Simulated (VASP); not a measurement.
Geometry relaxation of Al3InN4 (part 1 of 4)

System: Al3InN4 (P1, 8 atoms in the cell).
Method: Kohn-Sham DFT of a periodic cell, PBE, VASP PAW PBE potentials, recommended, no spin polarisation (VASP 6.6.1).

The structure was built on a prototype by a generator; it need not be a known phase.

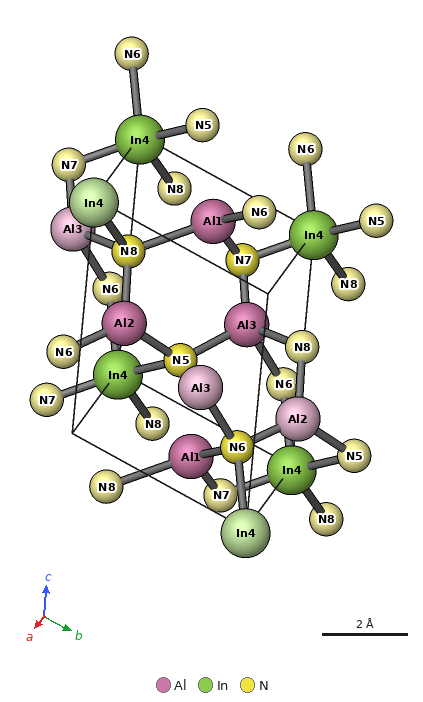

The input geometry (ball-and-stick view of the cell of the calculation, set on other vectors, seen slightly off an axis; neighbours outside the cell are drawn fainter; atoms are numbered from 1 in the order of the input). An atom can appear more than once, as a periodic image.

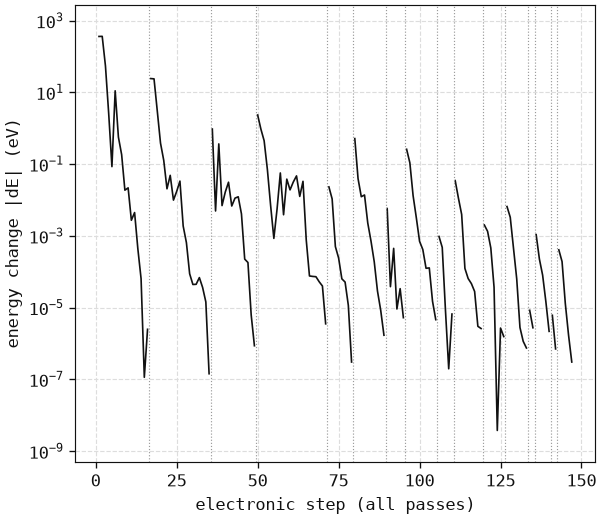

Convergence of the self-consistent field: energy change |dE| against the electronic step. Each stretch between dotted lines is the SCF of one geometry step of a relaxation. The 16 ionic steps take 2 to 22 electronic steps each. The density is held fixed in the first few steps, and dE rises again when its update begins.

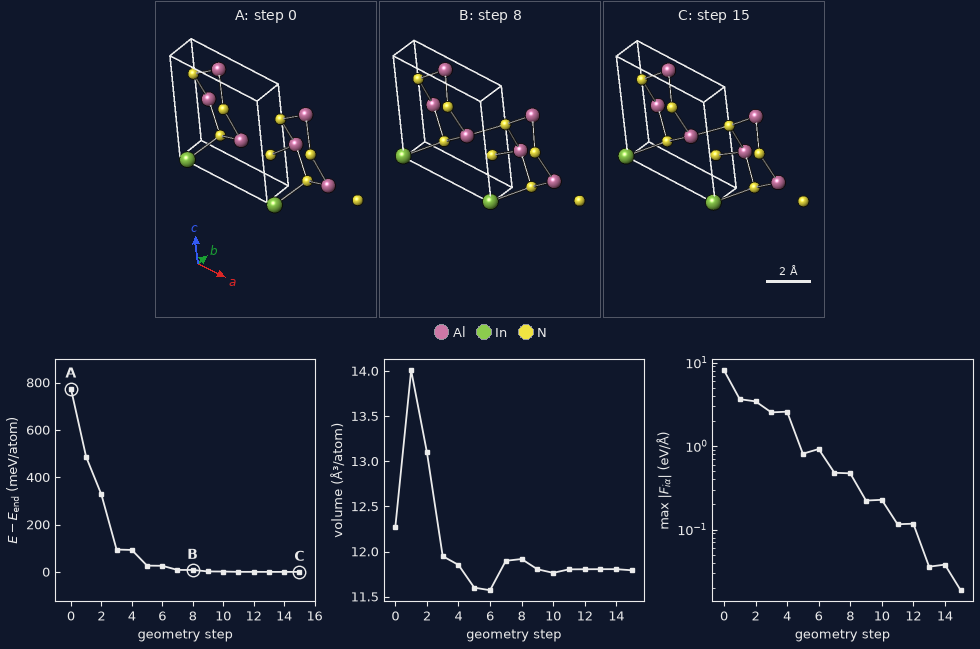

Frames of the relaxation (ball-and-stick view of the reduced cell, repeated 2 × 1 × 1, seen slightly off an axis) above the curves, on which the letters mark them (steps are counted from 0).

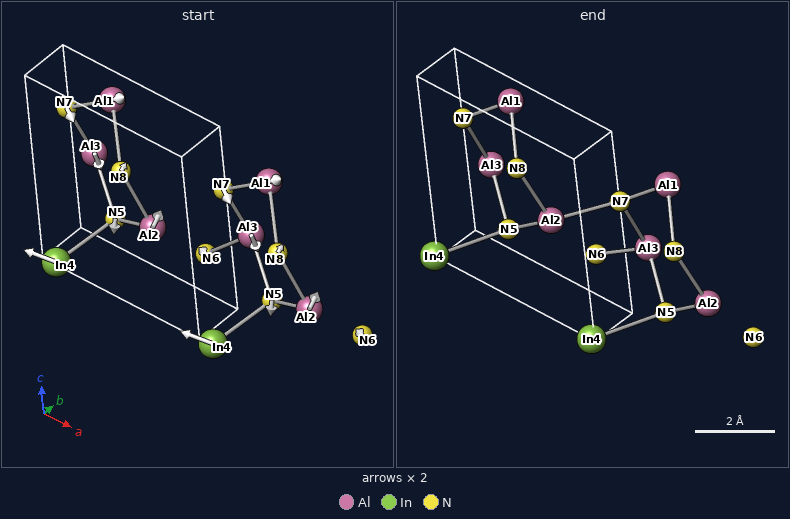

Before (left) and after (right) the relaxation, at one scale (ball-and-stick view of the reduced cell, repeated 2 × 1 × 1, seen slightly off an axis). The white arrows give the displacements (without the part carried along by the change of the cell), magnified 2 times. The largest move relative to the cell is that of In4, 0.46 Å. By element the largest moves are In 0.46 Å, Al 0.35 Å, N 0.29 Å. Cell: a 4.547 → 4.568 Å (+0.5 %), b 4.682 → 4.567 Å (−2.5 %), c 5.576 → 5.556 Å (−0.4 %), α 113.5° → 114.3°, β 112.9° → 114.2°, γ 90.7° → 90.0°. Volume −3.9 %. Among the contacts that change: Al1–N5 2.296 → 1.903 Å, In4–N8 2.538 → 2.153 Å, Al2–N7 2.308 → 1.927 Å, In4–N7 1.781 → 2.152 Å. Among the angles that change: N5–In4–N7 138.9° → 108.9°, Al1–N5–In4 88.7° → 105.3°, N6–Al2–N8 123.2° → 107.0°. The space group (tolerance 0.01 Å) goes from P1 (No. 1) to I-42m (No. 121). The energy falls by 774 meV per atom in 15 geometry steps. The largest force component goes from 8.1 to 0.019 eV/Å. (Atoms are counted from 1 in the order of the input.)

The input and output of the run follow.

**INCAR**
```
PREC = Normal
ENCUT = 520
EDIFF = 1E-5
ISMEAR = 0
SIGMA = 0.05
LREAL = Auto
LASPH = T
NELM = 80
ALGO = Fast
ISIF = 3
LWAVE = F
LCHARG = F
GGA = PE
IBRION = 2
NSW = 110
EDIFFG = -0.03
ISYM = 0
KPAR = 2
```

**KPOINTS**
```
regular mesh
0
Gamma
  5 5 5
```

**POSCAR**
```
Al3InN4
1.0
   -2.3984964500      2.2531551300      4.6191654800
    2.3122135200     -2.3229374600      4.6108294100
    2.3691274400      2.2935684500     -4.6544194200
Al In N
3 1 4
Direct
    0.4588500400      0.5702507600      0.9946279800
    0.2553549000      0.7064475700      0.4204937000
    0.6676025700      0.1782538100      0.3939140500
    0.0709428700      0.0066449400      0.0892286600
    0.0751767400      0.1006645700      0.4970810700
    0.5963104500      0.6188347900      0.4746199400
    0.3316510200      0.8896729600      0.9733128200
    0.8506619200      0.4147761100      0.9661195200
```

Command:
```bash
cat potpaw_PBE.64/Al/POTCAR potpaw_PBE.64/In_d/POTCAR potpaw_PBE.64/N/POTCAR > POTCAR
mpirun -np 2 vasp_std > vasp.out
```

**OSZICAR**
```
N       E                     dE             d eps       ncg     rms          rms(c)
DAV:   1     0.361869698255E+03    0.36187E+03   -0.18763E+04  3276   0.171E+03
DAV:   2    -0.227736859892E+01   -0.36415E+03   -0.35186E+03  3624   0.414E+02
DAV:   3    -0.567922635163E+02   -0.54515E+02   -0.52519E+02  4078   0.152E+02
DAV:   4    -0.593698964921E+02   -0.25776E+01   -0.25664E+01  4112   0.364E+01
DAV:   5    -0.594548761601E+02   -0.84980E-01   -0.84890E-01  4840   0.665E+00    0.209E+01
RMM:   6    -0.483907114256E+02    0.11064E+02   -0.40450E+01  3670   0.325E+01    0.896E+00
RMM:   7    -0.489571132126E+02   -0.56640E+00   -0.10064E+01  4720   0.213E+01    0.491E+00
RMM:   8    -0.487737297289E+02    0.18338E+00   -0.96048E-01  3312   0.672E+00    0.201E+00
RMM:   9    -0.487925038757E+02   -0.18774E-01   -0.32025E-01  4212   0.429E+00    0.901E-01
RMM:  10    -0.487707610816E+02    0.21743E-01   -0.21869E-01  3542   0.298E+00    0.580E-01
RMM:  11    -0.487734802536E+02   -0.27192E-02   -0.51649E-02  4593   0.200E+00    0.515E-01
RMM:  12    -0.487690192352E+02    0.44610E-02   -0.11666E-02  3816   0.751E-01    0.331E-01
RMM:  13    -0.487685804174E+02    0.43882E-03   -0.80232E-03  3834   0.502E-01    0.126E-01
RMM:  14    -0.487686445344E+02   -0.64117E-04   -0.10725E-03  4677   0.290E-01    0.816E-02
RMM:  15    -0.487686444205E+02    0.11389E-06   -0.24598E-04  4102   0.117E-01    0.272E-02
RMM:  16    -0.487686419379E+02    0.24826E-05   -0.66285E-05  3060   0.625E-02
   1 F= -.48768642E+02 E0= -.48768642E+02  d E =-.487686E+02
       N       E                     dE             d eps       ncg     rms          rms(c)
DAV:   1    -0.245420280920E+02    0.24227E+02   -0.40804E+03  3330   0.556E+02    0.683E+01
RMM:   2    -0.483408123376E+02   -0.23799E+02   -0.28465E+02  4207   0.120E+02    0.870E+00
RMM:   3    -0.513894741941E+02   -0.30487E+01   -0.46782E+01  4451   0.621E+01    0.187E+01
RMM:   4    -0.510042366032E+02    0.38524E+00   -0.10859E+01  4461   0.250E+01    0.134E+01
RMM:   5    -0.511312337143E+02   -0.12700E+00   -0.24202E+00  4443   0.135E+01    0.126E+01
RMM:   6    -0.511517144421E+02   -0.20481E-01   -0.69462E-01  4429   0.513E+00    0.469E+00
RMM:   7    -0.511030890526E+02    0.48625E-01   -0.77337E-01  3715   0.502E+00    0.517E+00
RMM:   8    -0.510931725600E+02    0.99165E-02   -0.12567E-01  4935   0.302E+00    0.198E+00
RMM:   9    -0.511105465906E+02   -0.17374E-01   -0.45892E-02  4204   0.122E+00    0.289E+00
RMM:  10    -0.510769448181E+02    0.33602E-01   -0.66615E-02  3749   0.180E+00    0.756E-01
RMM:  11    -0.510750639244E+02    0.18809E-02   -0.43363E-02  4283   0.109E+00    0.681E-01
RMM:  12    -0.510757095499E+02   -0.64563E-03   -0.68984E-03  4640   0.566E-01    0.702E-01
RMM:  13    -0.510756219478E+02    0.87602E-04   -0.74666E-04  4443   0.185E-01    0.558E-01
RMM:  14    -0.510755778804E+02    0.44067E-04   -0.42213E-04  4003   0.161E-01    0.231E-01
RMM:  15    -0.510756224749E+02   -0.44594E-04   -0.32251E-04  4483   0.110E-01    0.157E-01
RMM:  16    -0.510755538928E+02    0.68582E-04   -0.76520E-05  3469   0.606E-02    0.146E-01
RMM:  17    -0.510755173995E+02    0.36493E-04   -0.76041E-05  2942   0.515E-02    0.122E-01
RMM:  18    -0.510755030357E+02    0.14364E-04   -0.35641E-05  2418   0.495E-02    0.915E-02
RMM:  19    -0.510755031790E+02   -0.14329E-06   -0.18596E-05  1979   0.401E-02
   2 F= -.51075503E+02 E0= -.51075503E+02  d E =-.230686E+01
       N       E                     dE             d eps       ncg     rms          rms(c)
DAV:   1    -0.520268857393E+02   -0.95138E+00   -0.74779E+02  3276   0.214E+02    0.195E+01
RMM:   2    -0.520318200029E+02   -0.49343E-02   -0.20670E+01  3690   0.355E+01    0.459E+00
RMM:   3    -0.523977093724E+02   -0.36589E+00   -0.65704E+00  4727   0.225E+01    0.515E+00
RMM:   4    -0.523907381498E+02    0.69712E-02   -0.87192E-01  4303   0.698E+00    0.539E+00
RMM:   5    -0.523741223916E+02    0.16616E-01   -0.12434E-01  4360   0.245E+00    0.399E+00
RMM:   6    -0.523428590571E+02    0.31263E-01   -0.10398E-01  3298   0.237E+00    0.164E+00
RMM:   7    -0.523496529251E+02   -0.67939E-02   -0.87387E-02  4635   0.172E+00    0.138E+00
RMM:   8    -0.523609083935E+02   -0.11255E-01   -0.30889E-02  4191   0.974E-01    0.229E+00
RMM:   9    -0.523486283058E+02    0.12280E-01   -0.12895E-02  3714   0.797E-01    0.929E-01
RMM:  10    -0.523445491094E+02    0.40792E-02   -0.21306E-02  3905   0.717E-01    0.485E-01
RMM:  11    -0.523447739635E+02   -0.22485E-03   -0.11988E-02  4310   0.557E-01    0.862E-01
RMM:  12    -0.523445932197E+02    0.18074E-03   -0.11221E-03  3642   0.272E-01    0.278E-01
RMM:  13    -0.523445869506E+02    0.62690E-05   -0.36209E-04  4358   0.132E-01    0.124E-01
RMM:  14    -0.523445878134E+02   -0.86280E-06   -0.85888E-05  3394   0.671E-02
   3 F= -.52344588E+02 E0= -.52344588E+02  d E =-.357595E+01
       N       E                     dE             d eps       ncg     rms          rms(c)
DAV:   1    -0.546842384245E+02   -0.23397E+01   -0.58334E+02  3460   0.176E+02    0.197E+01
RMM:   2    -0.537394150867E+02    0.94482E+00   -0.16864E+01  3288   0.344E+01    0.511E+00
RMM:   3    -0.541881588000E+02   -0.44874E+00   -0.75324E+00  4689   0.210E+01    0.510E+00
RMM:   4    -0.542593932970E+02   -0.71234E-01   -0.11901E+00  3960   0.780E+00    0.670E+00
RMM:   5    -0.542664725443E+02   -0.70792E-02   -0.92587E-02  4810   0.220E+00    0.666E+00
RMM:   6    -0.542673215944E+02   -0.84905E-03   -0.16800E-02  4648   0.846E-01    0.674E+00
RMM:   7    -0.542729766796E+02   -0.56551E-02   -0.33408E-03  4386   0.366E-01    0.717E+00
RMM:   8    -0.542163178083E+02    0.56659E-01   -0.46508E-01  5911   0.511E+00    0.704E+00
RMM:   9    -0.542201941092E+02   -0.38763E-02   -0.72282E-02  5347   0.194E+00    0.952E+00
RMM:  10    -0.542583115759E+02   -0.38117E-01   -0.10325E-01  5300   0.165E+00    0.141E+01
RMM:  11    -0.542391925249E+02    0.19119E-01   -0.18481E-02  3555   0.951E-01    0.143E+01
RMM:  12    -0.542075773392E+02    0.31615E-01   -0.15501E-01  5835   0.229E+00    0.145E+00
RMM:  13    -0.542544978899E+02   -0.46921E-01   -0.24174E-01  5873   0.262E+00    0.131E+01
RMM:  14    -0.542419268787E+02    0.12571E-01   -0.11605E-02  3428   0.896E-01    0.123E+01
RMM:  15    -0.542087948867E+02    0.33132E-01   -0.98791E-02  5625   0.176E+00    0.285E+00
RMM:  16    -0.542080175504E+02    0.77734E-03   -0.27445E-02  4894   0.930E-01    0.711E-01
RMM:  17    -0.542079413591E+02    0.76191E-04   -0.10814E-03  3421   0.248E-01    0.391E-01
RMM:  18    -0.542078674076E+02    0.73952E-04   -0.23865E-04  3754   0.114E-01    0.110E-01
RMM:  19    -0.542079400069E+02   -0.72599E-04   -0.10848E-03  4569   0.191E-01    0.649E-01
RMM:  20    -0.542078875111E+02    0.52496E-04   -0.69499E-05  2918   0.920E-02    0.394E-01
RMM:  21    -0.542078475421E+02    0.39969E-04   -0.27759E-04  3774   0.938E-02    0.123E-01
RMM:  22    -0.542078510674E+02   -0.35253E-05   -0.40491E-05  2610   0.536E-02
   4 F= -.54207851E+02 E0= -.54207851E+02  d E =-.186326E+01
       N       E                     dE             d eps       ncg     rms          rms(c)
DAV:   1    -0.542310197453E+02   -0.23172E-01   -0.38799E+00  4672   0.167E+01    0.932E-01
RMM:   2    -0.542203110576E+02    0.10709E-01   -0.79636E-02  3278   0.272E+00    0.340E-01
RMM:   3    -0.542208132355E+02   -0.50218E-03   -0.33209E-02  4387   0.138E+00    0.142E-01
RMM:   4    -0.542210542824E+02   -0.24105E-03   -0.56223E-03  3748   0.647E-01    0.163E-01
RMM:   5    -0.542209909204E+02    0.63362E-04   -0.87679E-04  4234   0.239E-01    0.144E-01
RMM:   6    -0.542209394396E+02    0.51481E-04   -0.34979E-04  3993   0.119E-01    0.481E-02
RMM:   7    -0.542209279013E+02    0.11538E-04   -0.23350E-04  3831   0.119E-01    0.329E-02
RMM:   8    -0.542209282050E+02   -0.30377E-06   -0.38847E-05  2325   0.527E-02
   5 F= -.54220928E+02 E0= -.54220928E+02  d E =-.187634E+01
       N       E                     dE             d eps       ncg     rms          rms(c)
DAV:   1    -0.547352320385E+02   -0.51430E+00   -0.13717E+02  3668   0.848E+01    0.506E+00
RMM:   2    -0.547746737677E+02   -0.39442E-01   -0.34538E+00  3776   0.145E+01    0.173E+00
RMM:   3    -0.547623341502E+02    0.12340E-01   -0.70231E-01  4176   0.723E+00    0.107E+00
RMM:   4    -0.547485549128E+02    0.13779E-01   -0.12340E-01  3965   0.319E+00    0.511E-01
RMM:   5    -0.547508345762E+02   -0.22797E-02   -0.39202E-02  4650   0.157E+00    0.468E-01
RMM:   6    -0.547515490593E+02   -0.71448E-03   -0.99217E-03  4193   0.712E-01    0.223E-01
RMM:   7    -0.547513592581E+02    0.18980E-03   -0.24351E-03  3878   0.441E-01    0.120E-01
RMM:   8    -0.547513882743E+02   -0.29016E-04   -0.71906E-04  4561   0.223E-01    0.728E-02
RMM:   9    -0.547513798719E+02    0.84024E-05   -0.15751E-04  3627   0.811E-02    0.310E-02
RMM:  10    -0.547513815681E+02   -0.16962E-05   -0.36791E-05  2408   0.449E-02
   6 F= -.54751382E+02 E0= -.54751382E+02  d E =-.530453E+00
       N       E                     dE             d eps       ncg     rms          rms(c)
DAV:   1    -0.547571523332E+02   -0.57725E-02   -0.17766E+00  4086   0.101E+01    0.455E-01
RMM:   2    -0.547571140253E+02    0.38308E-04   -0.34289E-02  3639   0.151E+00    0.199E-01
RMM:   3    -0.547566662979E+02    0.44773E-03   -0.76819E-03  4042   0.741E-01    0.738E-02
RMM:   4    -0.547566571643E+02    0.91337E-05   -0.14434E-03  3951   0.360E-01    0.431E-02
RMM:   5    -0.547566908747E+02   -0.33710E-04   -0.46907E-04  4285   0.181E-01    0.386E-02
RMM:   6    -0.547566961037E+02   -0.52290E-05   -0.77177E-05  2690   0.695E-02
   7 F= -.54756696E+02 E0= -.54756696E+02  d E =-.535768E+00
       N       E                     dE             d eps       ncg     rms          rms(c)
DAV:   1    -0.550158985362E+02   -0.25921E+00   -0.42420E+01  3902   0.651E+01    0.301E+00
RMM:   2    -0.549072433924E+02    0.10866E+00   -0.99008E-01  3306   0.100E+01    0.127E+00
RMM:   3    -0.548940165558E+02    0.13227E-01   -0.35095E-01  4235   0.501E+00    0.396E-01
RMM:   4    -0.548971947363E+02   -0.31782E-02   -0.64292E-02  3702   0.227E+00    0.338E-01
RMM:   5    -0.548964919012E+02    0.70284E-03   -0.13467E-02  3651   0.111E+00    0.210E-01
RMM:   6    -0.548969074117E+02   -0.41551E-03   -0.59306E-03  4868   0.651E-01    0.178E-01
RMM:   7    -0.548970321318E+02   -0.12472E-03   -0.11735E-03  4130   0.236E-01    0.841E-02
RMM:   8    -0.548969043668E+02    0.12777E-03   -0.55363E-04  4034   0.234E-01    0.252E-02
RMM:   9    -0.548969193801E+02   -0.15013E-04   -0.16826E-04  4156   0.920E-02    0.375E-02
```

(Continued in part 2 of 4.)

Time and hardware: the PBE cell relaxation behind this (8 atoms in its input) took 18 min on 2 MPI ranks of Intel Xeon Platinum 8375C (Ice Lake). The host was shared with other jobs, which can slow a run.

Follow-up:

The output of the VASP run above holds a warning:

```
You have a (more or less) 'small supercell' and for smaller cells
it is recommended to use the reciprocal-space projection scheme!
The real-space optimization is not efficient for small cells and it
is also less accurate ...
Therefore, set LREAL=.FALSE. in the INCAR file.
```

LREAL = Auto evaluates the projectors on a real-space grid. That approximation is meant to save time in large cells, and LREAL = .FALSE. avoids its error.

So the calculation was run again with this line in the INCAR, all else as before:

```
LREAL = .FALSE.
```

The warning no longer appears.

|  | first run | second run |
| --- | --- | --- |
| relaxed length of the first cell vector (Å) | 5.556 | 5.557 |

Here the values hardly move, which could only be known by checking. The table's cell vectors are those of the input file, which needn't be the axes named or drawn above.

Both runs used VASP 6.6.1, the later one in a build with local bug fixes. The second took 32 min on one core of an Intel Xeon Platinum 8375C, on a shared host.
